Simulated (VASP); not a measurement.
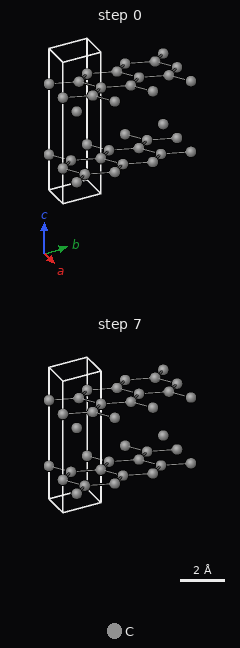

The structure of a crystal of C (set up in P6_3/mmc) before (top) and after (bottom) a relaxation, at one scale.

A ball-and-stick model of the cell of the calculation, repeated 2 × 3 × 1 with one cell outlined, seen slightly off an axis.

The run lets cell and atoms move.

Method: Kohn-Sham DFT of a periodic cell, PBE with D3(BJ), VASP PAW PBE potentials, recommended in VASP.

Input file:
```
SYSTEM = C
ALGO     = Normal         ! electronic algorithm
EDIFF    = 1E-7           ! SCF threshold, eV
EDIFFG   = -0.002         ! ionic threshold
ENCUT    = 350            ! plane-wave cutoff, eV
GGA      = PE             ! functional
IBRION   = 2              ! ionic algorithm
ISIF     = 3              ! what is computed and relaxed
ISMEAR   = 0              ! smearing method
IVDW     = 12             ! dispersion correction
KPAR     = 4            
LASPH    = .True.         ! aspherical terms in the spheres
LCHARG   = .False.        ! write CHGCAR
LREAL    = .False.        ! projectors in reciprocal space
LWAVE    = .False.        ! write WAVECAR
NELM     = 60             ! most SCF steps
NSW      = 80             ! ionic steps
PREC     = Accurate       ! precision mode
SIGMA    = 0.02           ! smearing width, eV
```

Run as
```bash
cat potpaw_PBE.64/C/POTCAR > POTCAR
mpirun -np 4 vasp_std > vasp.out
```

Summarise the run.

Answer. The atoms keep their places relative to the cell (all moves are under 0.005 Å). The drawn cell changes as follows: a = b 2.456 → 2.457 Å (0.0 %), c 6.696 → 6.229 Å (−7.0 %); the volume changes by −6.9 %. The space group stays P6_3/mmc (No. 194). The energy falls by 61.2 meV per cell of the calculation in 7 geometry steps. All forces vanish by symmetry, so only the cell relaxes. The pressure goes from −2.76 to 0.03 GPa.

Timing: the PBE+D3(BJ) cell relaxation behind this (4 atoms in its input) needed 13 s of wall time on 4 MPI ranks of Intel Xeon 6975P-C (Granite Rapids). The host was shared with other jobs, which can slow a run.

Refining the calculation:

A setting needs another look in the VASP run above. ENCUT = 350 eV lies below the default cutoff (ENMAX) of the C potential. An incomplete basis shows most in the stress, where it acts as a false pressure (Pulay stress), and so also in a relaxed cell. The usual choice for stresses is about 1.3 times the largest ENMAX.

So the calculation was run again with this line in the INCAR, all else as before:

```
ENCUT = 520
```

|  | first run | second run |
| --- | --- | --- |
| relaxed volume per atom (Å³) | 8.14 | 8.85 |
| relaxed length of the first cell vector (Å) | 2.457 | 2.466 |
| relaxed length of the third cell vector (Å) | 6.229 | 6.722 |

With the change the relaxed volume per atom grows by 0.71 Å³ (8.7 %). As far as this setting goes, the second run's values are the better ones. The other settings and the input cell are as before, and weren't tested. The table's cell vectors are those of the input file, which needn't be the axes named or drawn above.

Both runs used VASP 6.6.1, the later one in a build with local bug fixes that don't change this comparison. The second took 82 s on one core of an Intel Xeon 6975P-C, on a shared host.
